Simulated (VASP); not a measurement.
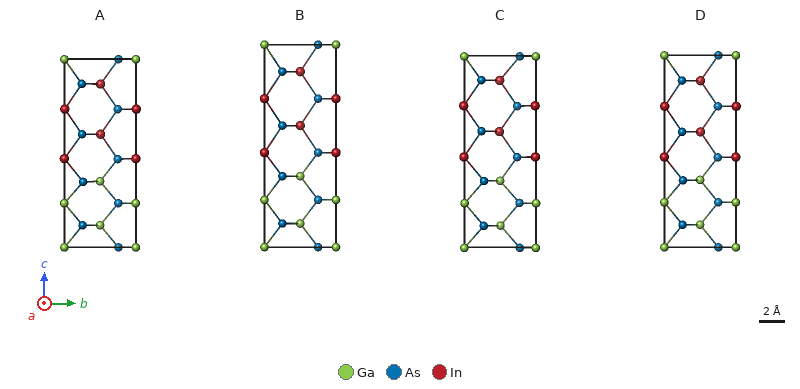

4 geometries from one relaxation of an interface cell of composition InGaAs2, in shuffled order. The picture is a ball-and-stick view of the cell of the calculation, seen along the a axis.

The run lets the atoms and part of the cell move.

Level of theory: Kohn-Sham DFT of a periodic cell, LDA, VASP PAW LDA potentials, recommended (VASP). (plane-wave cutoff 220 eV; k-point mesh 3 × 2 × 1; occupations gaussian; smearing width 0.05 eV; no spin polarisation)

Order the frames from highest to lowest energy.

B, A, D, C. They are steps 0, 1, 2, 28, at +1.083 eV per cell of the calculation, +0.405 eV per cell of the calculation, +0.287 eV per cell of the calculation relative to the last. The atom that moves furthest relative to the cell is an As atom (0.16 Å roughly along [0 3 −1]). By element the largest moves are As 0.16 Å, In 0.10 Å, Ga 0.07 Å. The drawn cell changes as follows: a unchanged at 4.192 Å, b unchanged at 5.929 Å, c 16.789 → 15.876 Å (−5.4 %); the volume changes by −5.4 %. Among the contacts that change: As–Ga 2.684 → 2.418 Å, As–In 2.457 → 2.600 Å, As–In 2.684 → 2.574 Å, As–Ga 2.567 → 2.483 Å. Bond angles that change, for instance: Ga–As–In 109.4° → 99.1°, Ga–As–Ga 105.8° → 98.3°, Ga–As–Ga 105.8° → 98.5°. Over 28 geometry steps the energy falls by 1.083 eV per cell of the calculation. Largest force component: 1.4 eV/Å at the start, 0.014 eV/Å at the end. Pressure: −8.99 GPa at the start and −4.37 GPa at the end.

The LDA cell relaxation behind this (16 atoms in its input) took 1.9 min of wall time on 8 MPI ranks of Intel Xeon Platinum 8488C (Sapphire Rapids). Launch command: `mpirun -np 8 vasp_std > vasp.out`. The host was shared with other jobs.

A second look at the settings:

A setting needs another look in the VASP run above. ENCUT = 220 eV lies below the default cutoff (ENMAX) of the Ga_d potential. An incomplete basis shows most in the stress, where it acts as a false pressure (Pulay stress), and so also in a relaxed cell. The usual choice for stresses is about 1.3 times the largest ENMAX.

The run was repeated with this line in the INCAR, and nothing else changed:

```
ENCUT = 380
```

|  | first run | second run |
| --- | --- | --- |
| relaxed volume per atom (Å³) | 24.66 | 25.47 |
| relaxed length of the third cell vector (Å) | 15.876 | 16.397 |
| gap on the k mesh (eV) | 0.33 | 0.07 |

With the change the relaxed volume per atom grows by 0.81 Å³ (3.3 %) and the gap falls by 0.26 eV. As far as this setting goes, the second run's values are the better ones. The other settings and the input cell are as before, and weren't tested. The table's cell vectors are those of the input file, which needn't be the axes named or drawn above. Both runs hold part of the cell fixed (LATTICE_CONSTRAINTS).

Both runs used VASP 6.6.1, the later one in a build with local bug fixes that don't change this comparison. The second took 48 min on one core of an Intel Xeon Platinum 8375C, on a shared host.
